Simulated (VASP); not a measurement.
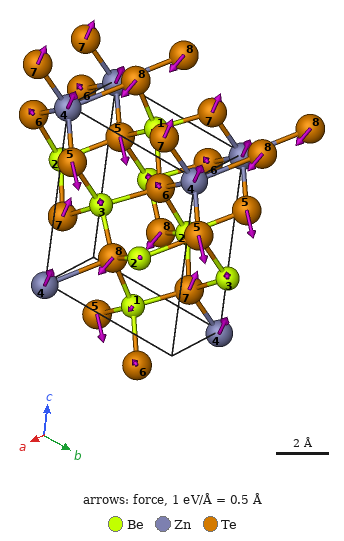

Starting geometry of a crystal of Be$_{3}$ZnTe$_{4}$ (a generated structure, set up in P1) with the computed forces as purple arrows. Style: ball-and-stick. Shown: the cell of the calculation, reduced to other axes, slightly off an axis. Lengths and directions refer to the drawn axes.

The run lets cell and atoms move.

The calculation used VASP, Kohn-Sham DFT of a periodic cell, PBE, VASP PAW PBE potentials, recommended.

Input
```
PREC     = Normal         # precision mode
ENCUT    = 520            # plane-wave cutoff, eV
EDIFF    = 1E-5           # SCF threshold, eV
ISMEAR   = 0              # smearing method
SIGMA    = 0.05           # smearing width, eV
LREAL    = Auto         
LASPH    = T              # aspherical terms in the spheres
NELM     = 80             # most SCF steps
ALGO     = Fast           # electronic algorithm
ISIF     = 3              # what is computed and relaxed
LWAVE    = F              # write WAVECAR
LCHARG   = F              # write CHGCAR
GGA      = PE             # functional
IBRION   = 2              # ionic algorithm
NSW      = 110            # ionic steps
EDIFFG   = -0.03          # ionic threshold
ISYM     = 0            
KPAR     = 2
```

Run as
```bash
cat potpaw_PBE.64/Be/POTCAR potpaw_PBE.64/Zn/POTCAR potpaw_PBE.64/Te/POTCAR > POTCAR
mpirun -np 2 vasp_std > vasp.out
```

Q: What follows when this structure is relaxed?

A: It isn't relaxed: the largest force vector, on Te5, is 2.45 eV/Å. The atoms end up moving mostly along the starting forces (cosine between the two patterns 0.86). Over 17 geometry steps the energy falls by 99.8 meV per atom. The largest force component goes from 1.8 to 0.018 eV/Å. The pressure goes from 1.90 to −0.04 GPa. The largest move relative to the cell is that of Te8, 0.26 Å along [1 −2 −3]. Largest moves by element: Te 0.26 Å, Zn 0.15 Å, Be 0.11 Å. Cell: a 5.646 → 5.803 Å (+2.8 %), b 5.820 → 5.802 Å (−0.3 %), c 7.097 → 7.098 Å (0.0 %), β 112.5° → 114.2°, γ 90.7° → 90.0°. Volume +1.1 %. Among the contacts that change: Zn4–Te8 2.966 → 2.642 Å, Zn4–Te5 2.384 → 2.643 Å, Be3–Te8 2.327 → 2.476 Å, Zn4–Te7 2.510 → 2.642 Å. Bond angles that change, for instance: Te6–Be3–Te8 99.6° → 108.0°, Be1–Te8–Be3 120.6° → 112.7°, Be2–Te8–Zn4 98.0° → 105.9°. Within 0.06 Å the space group is P1 at the start and I-42m at the end; at a tighter tolerance it can be lower.

Timing: the PBE cell relaxation behind this (8 atoms in its input) took 4.4 min of wall time on 2 MPI ranks of Intel Xeon 6975P-C (Granite Rapids). The host was shared with other jobs, which can slow a run.

A closer look at the VASP input:

There is a warning in the output of the VASP run above:

```
You have a (more or less) 'small supercell' and for smaller cells
it is recommended to use the reciprocal-space projection scheme!
The real-space optimization is not efficient for small cells and it
is also less accurate ...
Therefore, set LREAL=.FALSE. in the INCAR file.
```

LREAL = Auto evaluates the projectors on a real-space grid. That approximation is meant to save time in large cells, and LREAL = .FALSE. avoids its error.

The run was repeated with this line in the INCAR, all else as before:

```
LREAL = .FALSE.
```

The warning no longer appears.

|  | first run | second run |
| --- | --- | --- |
| relaxed length of the third cell vector (Å) | 7.098 | 7.093 |

Here the values hardly move, which could only be known by checking. The table's cell vectors are those of the input file, which needn't be the axes named or drawn above.

Both runs used VASP 6.6.1, the later one in a build with local bug fixes. The second took 9.5 min on one core of an Intel Xeon 6975P-C, on a shared host.
